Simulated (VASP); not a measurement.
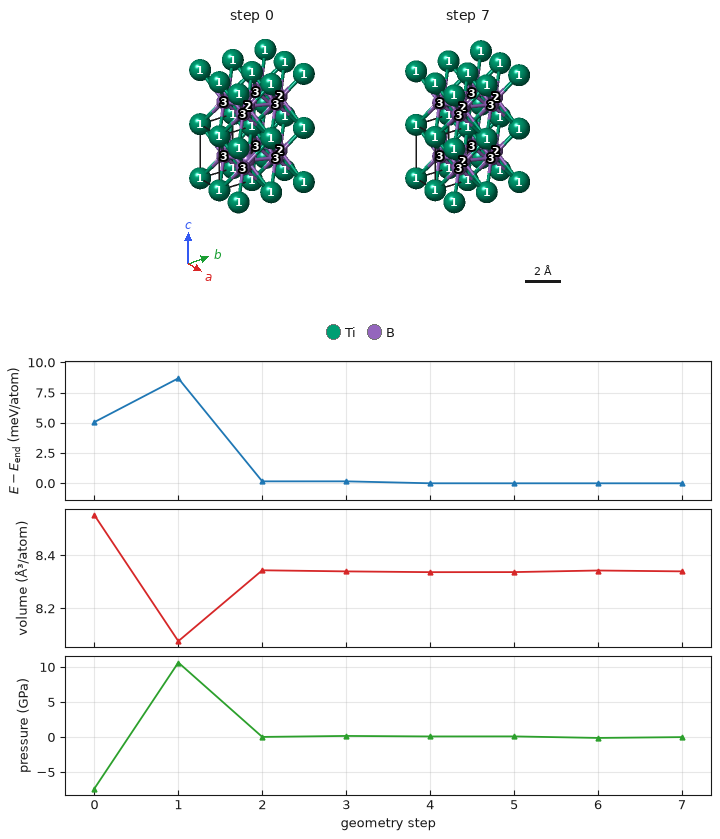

First and last geometry of a relaxation of solid TiB2 (set up in P6/mmm), with the history of the run. The picture is a ball-and-stick view of the cell of the calculation, repeated 2 × 2 × 2 with one cell outlined, seen from a free direction.

The run lets cell and atoms move.

Theory: Kohn-Sham DFT of a periodic cell, PBE, VASP PAW PBE potentials, recommended (VASP).

Input
```
PREC = Accurate ; ENCUT = 250
EDIFF = 1E-7 ; ISMEAR = 0
SIGMA = 0.1 ; LREAL = False
LASPH = True ; NELM = 80
ALGO = Normal ; ISIF = 3
LWAVE = False ; LCHARG = False
GGA = PE ; IBRION = 2
NSW = 80 ; EDIFFG = -0.002
```

Command:
```bash
cat potpaw_PBE.64/Ti_sv/POTCAR potpaw_PBE.64/B/POTCAR > POTCAR
mpirun -np 1 vasp_std > vasp.out
```

Read the history and describe the run.

It converged. After 7 geometry steps the energy has fallen by 5.1 meV per atom. All forces vanish by symmetry, so only the cell relaxes. Pressure: −7.33 GPa at the start and 0.01 GPa at the end. The atoms keep their places relative to the cell (all moves are under 0.005 Å). Cell: a = b 3.029 → 3.010 Å (−0.6 %), c 3.228 → 3.189 Å (−1.2 %). Volume −2.5 %. Among the contacts that change: Ti1–Ti1 3.228 → 3.189 Å, Ti1–B2 2.380 → 2.358 Å, Ti1–Ti1 (another image) 3.029 → 3.010 Å, B2–B3 1.749 → 1.738 Å. The space group stays P6/mmm (No. 191). At step 1 the optimiser overshot: the energy rose above the start, and later steps came back.

Time and hardware: the PBE cell relaxation behind this (3 atoms in its input) needed 1.7 min on one MPI rank of Intel Xeon Platinum 8259CL (Skylake/Cascade Lake). The host was shared with other jobs.

Refining the calculation:

There is a fault in the input of the VASP run above. ENCUT = 250 eV lies below the default cutoff (ENMAX) of the B potential. An incomplete basis shows most in the stress, where it acts as a false pressure (Pulay stress), and so also in a relaxed cell. The usual choice for stresses is about 1.3 times the largest ENMAX.

So the calculation was run again with this line in the INCAR, all else as before:

```
ENCUT = 420
```

|  | first run | second run |
| --- | --- | --- |
| relaxed volume per atom (Å³) | 8.34 | 8.55 |
| relaxed length of the first cell vector (Å) | 3.010 | 3.032 |
| relaxed length of the third cell vector (Å) | 3.189 | 3.224 |

With the change the relaxed volume per atom grows by 0.21 Å³ (2.5 %). As far as this setting goes, the second run's values are the better ones. The other settings and the input cell are as before, and weren't tested.

Both runs used VASP 6.6.1, the later one in a build with local bug fixes that don't change this comparison. The second took 67 s on one core of an Intel Xeon 6975P-C, on a shared host.
